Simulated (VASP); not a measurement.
**Run report: Al₃InSb₄, geometry relaxation (part 4 of 4)**

The same run, continued: Al₃InSb₄ (Cm, 8 atoms in the cell); Kohn-Sham DFT of a periodic cell, PBEsol, VASP PAW PBE potentials, recommended, no spin polarisation (VASP 6.6.1); cutoff 200 eV, 8×8×5 k-mesh, Gaussian smearing of 0.02 eV. 

Geometry of the input (Å; fractional positions):
```
0.0000  -3.1485  -3.1485
3.1485  6.2971  -3.1485
6.2971  -3.1485  3.1485
In 0.7500  0.5000  0.2500
Al 0.5000  -0.0000  0.5000
Al 0.2500  0.5000  0.7500
Al 0.0000  0.0000  0.0000
Sb 0.8125  0.6250  0.9375
Sb 0.5625  0.1250  0.1875
Sb 0.3125  0.6250  0.4375
Sb 0.0625  0.1250  0.6875
```

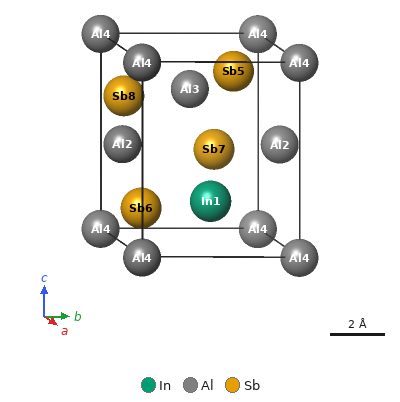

Figure 1. The geometry at step 14, counting from 0 (spheres-only view of the cell of the calculation, seen slightly off an axis; atoms are numbered from 1 in the order of the input).

## Trajectory as extended XYZ, continued
```
8
Lattice="0.0000 -3.0960 -3.0960 3.0963 6.1920 -3.0960 6.1938 -3.0964 3.0964" Properties=species:S:1:pos:R:3:forces:R:3 step=12 energy=-34.22729
In    3.0853    0.0024   -3.0985   -0.0029  -0.0098   0.0098
Al    3.1323   -3.0929   -0.0032    0.0010   0.0140  -0.0140
Al    6.1965   -0.0100    0.0100   -0.0159   0.0008  -0.0008
Al    9.2627    0.0036   -3.0996   -0.0078  -0.0057   0.0057
Sb    7.6747   -1.4955   -1.6005    0.0230  -0.0078   0.0078
Sb    1.4838   -1.6129   -1.4831    0.0052  -0.0092   0.0092
Sb    4.7653    1.5473   -1.5473   -0.0159   0.0063  -0.0063
Sb    4.6568   -1.5360    1.5360    0.0133   0.0114  -0.0114
8
Lattice="0.0000 -3.0963 -3.0963 3.0962 6.1921 -3.0958 6.1932 -3.0962 3.0962" Properties=species:S:1:pos:R:3:forces:R:3 step=13 energy=-34.22742
In    3.0853    0.0013   -3.0976   -0.0075  -0.0108   0.0108
Al    3.1328   -3.0922   -0.0040    0.0028   0.0096  -0.0096
Al    6.1958   -0.0089    0.0089   -0.0090   0.0028  -0.0028
Al    9.2609    0.0029   -3.0992   -0.0023  -0.0014   0.0014
Sb    7.6745   -1.4961   -1.6001    0.0159  -0.0085   0.0085
Sb    1.4830   -1.6140   -1.4823    0.0033  -0.0030   0.0030
Sb    4.7645    1.5481   -1.5481   -0.0098   0.0070  -0.0070
Sb    4.6577   -1.5348    1.5348    0.0066   0.0043  -0.0043
8
Lattice="0.0000 -3.0968 -3.0968 3.0961 6.1922 -3.0954 6.1919 -3.0958 3.0958" Properties=species:S:1:pos:R:3:forces:R:3 step=14 energy=-34.22752
In    3.0852   -0.0009   -3.0959   -0.0178  -0.0134   0.0134
Al    3.1339   -3.0909   -0.0058    0.0067   0.0007  -0.0007
Al    6.1944   -0.0068    0.0068    0.0054   0.0070  -0.0070
Al    9.2573    0.0016   -3.0983    0.0088   0.0076  -0.0076
Sb    7.6740   -1.4974   -1.5993    0.0013  -0.0096   0.0096
Sb    1.4812   -1.6162   -1.4805   -0.0001   0.0100  -0.0100
Sb    4.7628    1.5496   -1.5496    0.0030   0.0082  -0.0082
Sb    4.6593   -1.5323    1.5323   -0.0072  -0.0105   0.0105
8
Lattice="0.0000 -3.0973 -3.0973 3.0969 6.1927 -3.0954 6.1927 -3.0957 3.0957" Properties=species:S:1:pos:R:3:forces:R:3 step=15 energy=-34.22761
In    3.0846   -0.0029   -3.0943   -0.0049  -0.0079   0.0079
Al    3.1355   -3.0905   -0.0068    0.0022  -0.0005   0.0005
Al    6.1955   -0.0053    0.0053    0.0040   0.0039  -0.0039
Al    9.2583    0.0015   -3.0988    0.0065   0.0031  -0.0031
Sb    7.6756   -1.4988   -1.5984    0.0005  -0.0021   0.0021
Sb    1.4807   -1.6167   -1.4806   -0.0025   0.0045  -0.0045
Sb    4.7633    1.5511   -1.5511   -0.0001   0.0053  -0.0053
Sb    4.6606   -1.5319    1.5319   -0.0057  -0.0062   0.0062
8
Lattice="0.0000 -3.0976 -3.0976 3.0973 6.1930 -3.0954 6.1931 -3.0956 3.0956" Properties=species:S:1:pos:R:3:forces:R:3 step=16 energy=-34.22762
In    3.0842   -0.0042   -3.0934    0.0032  -0.0037   0.0037
Al    3.1365   -3.0902   -0.0074   -0.0006  -0.0014   0.0014
Al    6.1962   -0.0043    0.0043    0.0032   0.0019  -0.0019
Al    9.2589    0.0015   -3.0990    0.0050   0.0002  -0.0002
Sb    7.6766   -1.4996   -1.5979    0.0000   0.0022  -0.0022
Sb    1.4804   -1.6169   -1.4806   -0.0040   0.0012  -0.0012
Sb    4.7636    1.5520   -1.5520   -0.0020   0.0034  -0.0034
Sb    4.6614   -1.5317    1.5317   -0.0049  -0.0038   0.0038
```

## Summary

| quantity | value |
| --- | --- |
| outcome | converged |
| space group (tolerance 0.01 Å) | Cm (8) |
| electrons treated | 42 |
| free energy | −34.2276 eV |
| Fermi energy | 5.080 eV |
| gap on the k-point mesh | 0.92 eV |
| pressure | −0.03 GPa |
| final volume | 237.58 Å³ |
| largest force (length of the vector) at the end | 0.007 eV/Å |
| final cell | a = 4.381 Å, b = 7.585 Å, c = 7.584 Å, α = 99.58°, β = 90.00°, γ = 106.78° |
| hardware | 2 threads of AMD EPYC (Zen 5), 64 GiB of memory available, shared host |
| wall time | 4.2 min (CPU time 8.3 min) |
| peak memory | 0.26 GiB |

Checking the settings:

A setting needs another look in the VASP run above. ENCUT = 200 eV lies below the default cutoff (ENMAX) of the In_d potential. An incomplete basis shows most in the stress, where it acts as a false pressure (Pulay stress), and so also in a relaxed cell. The usual choice for stresses is about 1.3 times the largest ENMAX.

So the calculation was run again with this line in the INCAR, all else as before:

```
ENCUT = 320
```

|  | first run | second run |
| --- | --- | --- |
| relaxed volume per atom (Å³) | 29.70 | 30.51 |
| relaxed length of the first cell vector (Å) | 4.381 | 4.420 |
| relaxed length of the second cell vector (Å) | 7.585 | 7.654 |
| relaxed length of the third cell vector (Å) | 7.584 | 7.653 |
| gap on the k mesh (eV) | 0.92 | 0.89 |

With the change the relaxed volume per atom grows by 0.81 Å³ (2.7 %). As far as this setting goes, the second run's values are the better ones. The other settings and the input cell are as before, and weren't tested.

Both runs used VASP 6.6.1, the later one in a build with local bug fixes that don't change this comparison. The second took 17 min on one core of an Intel Xeon 6975P-C, on a shared host.

The run was launched with:

```sh
cat potpaw_PBE.64/In_d/POTCAR potpaw_PBE.64/Al/POTCAR potpaw_PBE.64/Sb/POTCAR > POTCAR
mpirun -np 2 vasp_std > vasp.out
```
